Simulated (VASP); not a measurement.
## Geometry relaxation, with input and output: In$_{4}$Sb$_{3}$As (part 5 of 6)

Continued. System: In$_{4}$Sb$_{3}$As (Cm, 8 atoms in the cell). Method: Kohn-Sham DFT of a periodic cell, PBEsol, VASP PAW PBE potentials, recommended, no spin polarisation (VASP 6.6.1); cutoff 200 eV, 8×8×5 k-mesh, Gaussian smearing of 0.02 eV. 

Geometry of the input (Å; fractional positions):
```
-3.2508  3.2508  0.0000
-3.2508  -6.5017  3.2508
3.2508  3.2508  6.5017
In 0.1875  0.3750  0.0625
In 0.9375  0.8750  0.3125
In 0.6875  0.3750  0.5625
In 0.4375  0.8750  0.8125
Sb 0.0000  0.0000  0.0000
Sb 0.7500  0.5000  0.2500
Sb 0.5000  0.0000  0.5000
As 0.2500  0.5000  0.7500
```

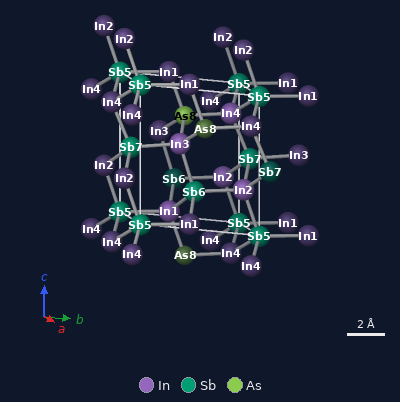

Figure 1. The geometry at step 9, counting from 0 (ball-and-stick view of the cell of the calculation, seen slightly off an axis; neighbours outside the cell are drawn fainter; atoms are numbered from 1 in the order of the input).

**Parts of OUTCAR, continued**
```
  FORCE on cell =-STRESS in cart. coord.  units (eV):
  Direction    XX          YY          ZZ          XY          YZ          ZX
  --------------------------------------------------------------------------------------
  -------------------------------------------------------------------------------------
  Total        0.0408154      0.0408154      0.0381735      0.0094121      0.0061481      0.0061481
  in kB        0.2650929      0.2650929      0.2479336      0.0611309      0.0399313      0.0399313
  external PRESSURE =       0.2593732 kB  Pullay stress =       0.0000000 kB

 VOLUME and BASIS-vectors are now :
 -----------------------------------------------------------------------------
  energy-cutoff  :      200.00
  volume of cell :      246.68
      direct lattice vectors                 reciprocal lattice vectors
    -3.136564281  3.136564281 -0.000000000    -0.199273798  0.119546385  0.039886522
    -3.135456648 -6.272020920  3.133466272    -0.079727413 -0.079727413  0.079773045
     3.136958235  3.136958235  6.270327667     0.039842122  0.039842122  0.119616373

 POSITION                                       TOTAL-FORCE (eV/Angst)
 -----------------------------------------------------------------------------------
     -1.63419     -1.63419      1.50447         0.000286      0.000286      0.007923
     -4.73753     -1.60097      4.72296         0.003479      0.003479     -0.008565
     -1.56455      1.57202      4.81908        -0.012456     -0.012456      0.003959
     -1.47093     -1.47093      7.75891         0.007869      0.007869      0.004751
     -3.15042     -0.01385      9.36295        -0.000899     -0.000899     -0.011262
     -3.13852     -0.00195      3.14667         0.003419      0.003419      0.007208
      0.00760      3.14417      3.19211         0.006495      0.006495      0.006844
      0.01237      0.01237      6.24233        -0.008193     -0.008193     -0.010859
 -----------------------------------------------------------------------------------
    total drift:                                0.001402      0.002428     -0.000726

  FREE ENERGIE OF THE ION-ELECTRON SYSTEM (eV)
  ---------------------------------------------------
  free  energy   TOTEN  =       -31.8580156297 eV

  energy  without entropy=      -31.8579869865  energy(sigma->0) =      -31.85800131

--------------------------------------- Ionic step       31  -------------------------------------------

 number of electron      72.0000087 magnetization

 Free energy of the ion-electron system (eV)
  ---------------------------------------------------
  ext. energy  EPLUGINS =         0.00000000
  ---------------------------------------------------
  free energy    TOTEN  =       -31.85804174 eV

  energy without entropy =      -31.85801290  energy(sigma->0) =      -31.85802732

 E-fermi :   5.4242     XC(G=0):  -9.1771

 val. band max:        5.4045651762   @ k =   0.0000   0.0000   0.0000
 cond. band min:       5.4433556189   @ k =   0.0000   0.0000   0.0000
 fundamental gap:      0.0387904427
 Fermi energy:         5.4241751272

 k-point     1 :       0.0000    0.0000    0.0000
  band No.  band energies     occupation
      1      -9.4478      2.00000
      2      -9.3715      2.00000
      3      -9.3256      2.00000
      4      -9.3190      2.00000
      5      -9.2952      2.00000
      6      -9.2606      2.00000
      7      -9.2496      2.00000
      8      -9.2417      2.00000
      9      -9.2328      2.00000
     10      -9.2303      2.00000
     11      -9.1959      2.00000
     12      -9.1896      2.00000
     13      -9.1836      2.00000
     14      -9.1685      2.00000
     15      -9.1625      2.00000
     16      -9.1589      2.00000
     17      -9.1213      2.00000
     18      -9.1083      2.00000
     19      -9.0876      2.00000
     20      -9.0795      2.00000
     21      -6.1725      2.00000
     22      -4.7802      2.00000
     23      -4.0411      2.00000
     24      -3.8553      2.00000
     25      -0.5844      2.00000
     26      -0.3511      2.00000
     27      -0.2337      2.00000
     28       2.4273      2.00000
     29       2.4921      2.00000
     30       3.1761      2.00000
     31       3.6536      2.00000
     32       4.2309      2.00000
     33       4.3484      2.00000
     34       5.1076      2.00000
     35       5.3385      2.00000
     36       5.4046      1.83445
     37       5.4434      0.17501
     38       6.1762      0.00000
     39       7.0638      0.00000
     40       7.3204      0.00000
     41       8.5039      0.00000
     42       8.5118      0.00000
     43       8.5194      0.00000

 k-point     2 :       0.1250   -0.0000   -0.0000
  band No.  band energies     occupation
      1      -9.4462      2.00000
      2      -9.3701      2.00000
      3      -9.3310      2.00000
      4      -9.3117      2.00000
      5      -9.2884      2.00000
      6      -9.2574      2.00000
      7      -9.2511      2.00000
      8      -9.2379      2.00000
      9      -9.2323      2.00000
     10      -9.2253      2.00000
     11      -9.1979      2.00000
     12      -9.1866      2.00000
     13      -9.1782      2.00000
     14      -9.1680      2.00000
     15      -9.1610      2.00000
     16      -9.1568      2.00000
     17      -9.1182      2.00000
     18      -9.1086      2.00000
     19      -9.0858      2.00000
     20      -9.0793      2.00000
     21      -6.0735      2.00000
     22      -4.7195      2.00000
     23      -3.9861      2.00000
     24      -3.7819      2.00000
     25      -0.5032      2.00000
     26      -0.3744      2.00000
     27      -0.2622      2.00000
     28       2.2510      2.00000
     29       2.3837      2.00000
     30       2.9710      2.00000
     31       3.3998      2.00000
     32       3.5927      2.00000
     33       3.9459      2.00000
     34       4.0704      2.00000
     35       5.0150      2.00000
     36       5.2194      2.00000
     37       6.2674      0.00000
     38       7.0102      0.00000
     39       7.7460      0.00000
     40       8.0598      0.00000
     41       8.3906      0.00000
     42       8.7722      0.00000
     43       8.8520      0.00000

 k-point     3 :       0.2500   -0.0000   -0.0000
  band No.  band energies     occupation
      1      -9.4526      2.00000
      2      -9.3714      2.00000
      3      -9.3392      2.00000
      4      -9.3104      2.00000
      5      -9.2849      2.00000
      6      -9.2591      2.00000
      7      -9.2529      2.00000
      8      -9.2435      2.00000
      9      -9.2350      2.00000
     10      -9.2242      2.00000
     11      -9.1976      2.00000
     12      -9.1828      2.00000
     13      -9.1796      2.00000
     14      -9.1696      2.00000
     15      -9.1632      2.00000
     16      -9.1553      2.00000
     17      -9.1161      2.00000
     18      -9.1149      2.00000
     19      -9.0861      2.00000
     20      -9.0849      2.00000
     21      -5.8011      2.00000
     22      -4.5513      2.00000
     23      -3.8320      2.00000
     24      -3.6398      2.00000
     25      -0.4846      2.00000
     26      -0.3877      2.00000
     27      -0.3240      2.00000
     28       1.8591      2.00000
     29       2.1133      2.00000
     30       2.3202      2.00000
     31       2.6036      2.00000
     32       2.9770      2.00000
     33       3.5405      2.00000
     34       3.6487      2.00000
     35       4.2218      2.00000
     36       4.8426      2.00000
     37       7.0574      0.00000
     38       7.5340      0.00000
     39       7.8383      0.00000
     40       8.3469      0.00000
     41       8.5506      0.00000
     42       8.8231      0.00000
     43       9.0651      0.00000

 k-point     4 :       0.3750   -0.0000   -0.0000
  band No.  band energies     occupation
      1      -9.4617      2.00000
      2      -9.3728      2.00000
      3      -9.3420      2.00000
      4      -9.3123      2.00000
      5      -9.2836      2.00000
      6      -9.2590      2.00000
      7      -9.2496      2.00000
      8      -9.2449      2.00000
      9      -9.2350      2.00000
     10      -9.2211      2.00000
     11      -9.1917      2.00000
     12      -9.1835      2.00000
     13      -9.1750      2.00000
     14      -9.1692      2.00000
     15      -9.1604      2.00000
     16      -9.1514      2.00000
     17      -9.1183      2.00000
     18      -9.1124      2.00000
     19      -9.0884      2.00000
     20      -9.0832      2.00000
     21      -5.4538      2.00000
     22      -4.3192      2.00000
     23      -3.6870      2.00000
     24      -3.5910      2.00000
     25      -0.5637      2.00000
     26      -0.4511      2.00000
     27      -0.3645      2.00000
     28       1.0266      2.00000
     29       1.8434      2.00000
     30       2.1282      2.00000
     31       2.2347      2.00000
     32       3.0074      2.00000
     33       3.2239      2.00000
     34       3.3844      2.00000
     35       3.4775      2.00000
     36       4.3468      2.00000
     37       7.1740      0.00000
     38       7.5303      0.00000
     39       8.1760      0.00000
     40       8.4009      0.00000
     41       8.6656      0.00000
     42       8.9017      0.00000
     43       8.9809      0.00000

 k-point     5 :       0.5000   -0.0000   -0.0000
  band No.  band energies     occupation
      1      -9.4654      2.00000
      2      -9.3733      2.00000
      3      -9.3414      2.00000
      4      -9.3133      2.00000
      5      -9.2831      2.00000
      6      -9.2586      2.00000
      7      -9.2471      2.00000
      8      -9.2466      2.00000
      9      -9.2343      2.00000
     10      -9.2212      2.00000
     11      -9.1876      2.00000
     12      -9.1857      2.00000
     13      -9.1719      2.00000
     14      -9.1702      2.00000
     15      -9.1604      2.00000
     16      -9.1487      2.00000
     17      -9.1204      2.00000
     18      -9.1111      2.00000
     19      -9.0906      2.00000
     20      -9.0822      2.00000
     21      -5.2709      2.00000
     22      -4.1490      2.00000
     23      -3.7904      2.00000
     24      -3.5238      2.00000
     25      -0.6196      2.00000
     26      -0.5013      2.00000
     27       0.0033      2.00000
     28       0.1033      2.00000
     29       2.0635      2.00000
     30       2.0924      2.00000
     31       2.6113      2.00000
     32       2.6654      2.00000
     33       2.8767      2.00000
     34       3.0397      2.00000
     35       3.6730      2.00000
     36       3.8870      2.00000
     37       7.6807      0.00000
     38       7.8444      0.00000
     39       7.9030      0.00000
     40       7.9183      0.00000
     41       8.7285      0.00000
     42       8.9053      0.00000
     43       9.1342      0.00000

 [... the levels of 18 k-points are left out ...]

 k-point    24 :       0.2500   -0.0000    0.2000
  band No.  band energies     occupation
      1      -9.4528      2.00000
      2      -9.3728      2.00000
      3      -9.3367      2.00000
      4      -9.3070      2.00000
      5      -9.2861      2.00000
      6      -9.2575      2.00000
      7      -9.2528      2.00000
      8      -9.2442      2.00000
      9      -9.2354      2.00000
     10      -9.2231      2.00000
     11      -9.1974      2.00000
     12      -9.1829      2.00000
     13      -9.1783      2.00000
     14      -9.1701      2.00000
     15      -9.1625      2.00000
     16      -9.1545      2.00000
     17      -9.1162      2.00000
     18      -9.1152      2.00000
     19      -9.0865      2.00000
     20      -9.0849      2.00000
     21      -5.7449      2.00000
     22      -4.6042      2.00000
     23      -4.0122      2.00000
     24      -3.5249      2.00000
     25      -0.6499      2.00000
     26      -0.3102      2.00000
     27       0.1010      2.00000
     28       1.7040      2.00000
     29       2.1585      2.00000
     30       2.2811      2.00000
     31       2.4163      2.00000
     32       2.5745      2.00000
     33       3.5027      2.00000
     34       4.0956      2.00000
     35       4.6900      2.00000
     36       4.8233      2.00000
     37       6.3655      0.00000
     38       7.2318      0.00000
     39       7.5449      0.00000
     40       8.9463      0.00000
     41       9.0697      0.00000
     42       9.1930      0.00000
     43       9.3232      0.00000

 [... further k-points ...]

------------------------ aborting loop because EDIFF is reached ----------------------------------------

  FORCE on cell =-STRESS in cart. coord.  units (eV):
  Direction    XX          YY          ZZ          XY          YZ          ZX
  --------------------------------------------------------------------------------------
  -------------------------------------------------------------------------------------
  Total       -0.0350347     -0.0350347     -0.0376129     -0.0013718      0.0010282      0.0010282
  in kB       -0.2274494     -0.2274494     -0.2441872     -0.0089059      0.0066749      0.0066751
  external PRESSURE =      -0.2330287 kB  Pullay stress =       0.0000000 kB

 VOLUME and BASIS-vectors are now :
 -----------------------------------------------------------------------------
  energy-cutoff  :      200.00
  volume of cell :      246.79
      direct lattice vectors                 reciprocal lattice vectors
    -3.136921929  3.136921929 -0.000000000    -0.199249274  0.119534560  0.039882943
    -3.136062898 -6.272984818  3.133676141    -0.079714714 -0.079714714  0.079765885
     3.137671620  3.137671620  6.271317501     0.039832156  0.039832156  0.119598402

 POSITION                                       TOTAL-FORCE (eV/Angst)
 -----------------------------------------------------------------------------------
     -1.63446     -1.63446      1.50479        -0.001508     -0.001508      0.000828
     -4.73803     -1.60111      4.72317         0.002130      0.002130     -0.005487
     -1.56496      1.57196      4.81990        -0.006561     -0.006561      0.003162
     -1.47083     -1.47083      7.76005         0.002787      0.002787      0.002638
     -3.15068     -0.01376      9.36381        -0.000071     -0.000071     -0.006125
     -3.13877     -0.00185      3.14722         0.002775      0.002775      0.004253
      0.00795      3.14488      3.19281         0.004792      0.004792      0.006809
      0.01224      0.01224      6.24288        -0.004345     -0.004345     -0.006077
 -----------------------------------------------------------------------------------
    total drift:                               -0.000270      0.000766     -0.002033

  FREE ENERGIE OF THE ION-ELECTRON SYSTEM (eV)
  ---------------------------------------------------
  free  energy   TOTEN  =       -31.8580417423 eV

  energy  without entropy=      -31.8580128981  energy(sigma->0) =      -31.85802732

 reached required accuracy - stopping structural energy minimisation
```

**CONTCAR**
```
In4Sb3As
   1.00000000000000
    -3.1369219293114625    3.1369219294904376   -0.0000000000909630
    -3.1360628978603335   -6.2729848179712162    3.1336761408048162
     3.1376716197865497    3.1376716197835139    6.2713175011485225
  In              Sb              As
     4     3     1
Direct
     0.1903064196717554    0.3806128393438817    0.0497624073144048
     0.9410356682896637    0.8820713365793530    0.3123819177392435
     0.6919530338718761    0.3839060677444776    0.5767311018292830
     0.4267405923400736    0.8534811846790452    0.8109163205111928
     0.9995826811374826    0.9991653622748770    0.9938500184286033
     0.7506976140730247    0.5013952281461261    0.2513049644760583
     0.5016752446346074    0.0033504892691664    0.5074392045287959
     0.2480087459815160    0.4960174919630727    0.7476140651724188

  0.00000000E+00  0.00000000E+00  0.00000000E+00
  0.00000000E+00  0.00000000E+00  0.00000000E+00
  0.00000000E+00  0.00000000E+00  0.00000000E+00
  0.00000000E+00  0.00000000E+00  0.00000000E+00
  0.00000000E+00  0.00000000E+00  0.00000000E+00
  0.00000000E+00  0.00000000E+00  0.00000000E+00
  0.00000000E+00  0.00000000E+00  0.00000000E+00
  0.00000000E+00  0.00000000E+00  0.00000000E+00
```

**Trajectory as extended XYZ (Å, eV, eV/Å), 11 of the 31 frames kept, from step=0 to step=30**
```
8
Lattice="-3.2508 3.2508 0.0000 -3.2508 -6.5017 3.2508 3.2508 3.2508 6.5017" Properties=species:S:1:pos:R:3:forces:R:3 step=0 energy=-30.82847
In   -1.6254   -1.6254    1.6254   -0.4346  -0.4346  -0.4356
In   -4.8763   -1.6254    4.8763   -0.0111  -0.0111   0.0057
In   -1.6254    1.6254    4.8763    0.0123   0.0123   0.8716
In   -1.6254   -1.6254    8.1271    0.4298   0.4298  -0.4233
Sb    0.0000    0.0000    0.0000    0.0257   0.0257  -0.0525
Sb   -3.2508    0.0000    3.2508   -0.0472  -0.0472  -0.0056
Sb    0.0000    3.2508    3.2508    0.0291   0.0291  -0.0012
As    0.0000    0.0000    6.5017   -0.0039  -0.0039   0.0410
8
Lattice="-3.1378 3.1378 -0.0000 -3.1367 -6.2746 3.1366 3.1372 3.1372 6.2734" Properties=species:S:1:pos:R:3:forces:R:3 step=3 energy=-31.68032
In   -1.5743   -1.5743    1.5625   -0.5237  -0.5237  -0.5281
In   -4.7061   -1.5683    4.7050   -0.0209  -0.0209   0.0130
In   -1.5687    1.5691    4.7166    0.0156   0.0156   1.0282
In   -1.5628   -1.5628    7.8361    0.5250   0.5250  -0.5122
Sb   -3.1370    0.0008    9.4093    0.0124   0.0124  -0.0862
Sb   -3.1381   -0.0002    3.1366   -0.0232  -0.0232  -0.0062
Sb   -3.1367   -3.1367    6.2733    0.0198   0.0198   0.0531
As    0.0000    0.0000    6.2739   -0.0049  -0.0049   0.0384
8
Lattice="-3.1420 3.1420 -0.0000 -3.1431 -6.2851 3.1393 3.1447 3.1447 6.2843" Properties=species:S:1:pos:R:3:forces:R:3 step=6 energy=-31.84836
In   -1.6386   -1.6386    1.5011    0.0093   0.0093  -0.0110
In   -4.7203   -1.5783    4.7153   -0.0477  -0.0477   0.0013
In   -1.5660    1.5760    4.8432    0.0118   0.0118  -0.0440
In   -1.5005   -1.5005    7.7876    0.0274   0.0274  -0.0172
Sb   -3.1448   -0.0028    9.4022   -0.0470  -0.0470  -0.0868
Sb   -3.1347    0.0073    3.1379    0.0699   0.0699   0.0311
Sb    0.0008    3.1428    3.1682   -0.0131  -0.0131   0.1977
As    0.0003    0.0003    6.2792   -0.0106  -0.0106  -0.0710
8
Lattice="-3.1351 3.1351 -0.0000 -3.1362 -6.2714 3.1331 3.1384 3.1384 6.2737" Properties=species:S:1:pos:R:3:forces:R:3 step=9 energy=-31.85503
In   -1.6366   -1.6366    1.4953    0.0035   0.0035   0.0053
In   -4.7144   -1.5792    4.7084   -0.0221  -0.0221  -0.0032
In   -1.5606    1.5745    4.8361   -0.0144  -0.0144  -0.0110
In   -1.4926   -1.4926    7.7715    0.0314   0.0314  -0.0287
Sb   -3.1426   -0.0075    9.3756    0.0017   0.0017  -0.0146
Sb   -3.1188    0.0163    3.1321   -0.0198  -0.0198   0.0506
Sb   -0.0012    3.1339    3.1823    0.0231   0.0231   0.0242
As    0.0000    0.0000    6.2605   -0.0034  -0.0034  -0.0226
8
Lattice="-3.1365 3.1365 -0.0000 -3.1342 -6.2707 3.1332 3.1373 3.1373 6.2735" Properties=species:S:1:pos:R:3:forces:R:3 step=12 energy=-31.85542
In   -1.6362   -1.6362    1.4951    0.0020   0.0020   0.0155
In   -4.7155   -1.5790    4.7087   -0.0197  -0.0197   0.0149
In   -1.5616    1.5749    4.8359   -0.0093  -0.0093  -0.0026
In   -1.4907   -1.4907    7.7703    0.0277   0.0277  -0.0113
Sb   -3.1435   -0.0070    9.3742    0.0025   0.0025  -0.0187
Sb   -3.1189    0.0176    3.1338   -0.0279  -0.0279   0.0299
Sb   -0.0019    3.1346    3.1849    0.0198   0.0198  -0.0040
As   -0.0003   -0.0003    6.2590    0.0049   0.0049  -0.0239
8
Lattice="-3.1378 3.1378 -0.0000 -3.1332 -6.2709 3.1333 3.1368 3.1368 6.2730" Properties=species:S:1:pos:R:3:forces:R:3 step=15 energy=-31.85587
In   -1.6362   -1.6362    1.4954    0.0022   0.0022   0.0224
In   -4.7183   -1.5805    4.7094   -0.0168  -0.0168   0.0297
In   -1.5630    1.5748    4.8355   -0.0013  -0.0013  -0.0060
In   -1.4877   -1.4877    7.7680    0.0189   0.0189   0.0058
Sb   -3.1446   -0.0068    9.3714   -0.0006  -0.0006  -0.0158
Sb   -3.1204    0.0174    3.1367   -0.0328  -0.0328   0.0042
Sb   -0.0014    3.1364    3.1873    0.0111   0.0111  -0.0217
As   -0.0005   -0.0005    6.2561    0.0192   0.0192  -0.0186
```

(Continued in part 6 of 6.)

Run time: the PBEsol cell relaxation behind this (8 atoms in its input) needed 20 min (wall time) on 2 MPI ranks of Intel Xeon 6975P-C (Granite Rapids). Command: `mpirun -np 2 vasp_std > vasp.out`. The host was shared with other jobs.

Refining the calculation:

There is a fault in the input of the VASP run above. ENCUT = 200 eV lies below the default cutoff (ENMAX) of the In_d potential. An incomplete basis shows most in the stress, where it acts as a false pressure (Pulay stress), and so also in a relaxed cell. The usual choice for stresses is about 1.3 times the largest ENMAX.

The run was repeated with this line in the INCAR, all else as before:

```
ENCUT = 320
```

|  | first run | second run |
| --- | --- | --- |
| relaxed volume per atom (Å³) | 30.85 | 32.81 |
| relaxed length of the first cell vector (Å) | 4.436 | 4.529 |
| relaxed length of the second cell vector (Å) | 7.681 | 7.839 |
| relaxed length of the third cell vector (Å) | 7.682 | 7.843 |

With the change the relaxed volume per atom grows by 1.96 Å³ (6.4 %). As far as this setting goes, the second run's values are the better ones. The other settings and the input cell are as before, and weren't tested. The table's cell vectors are those of the input file, which needn't be the axes named or drawn above.

Both runs used VASP 6.6.1, the later one in a build with local bug fixes that don't change this comparison. The second took 66 min on one core of an Intel Xeon 6975P-C, on a shared host.
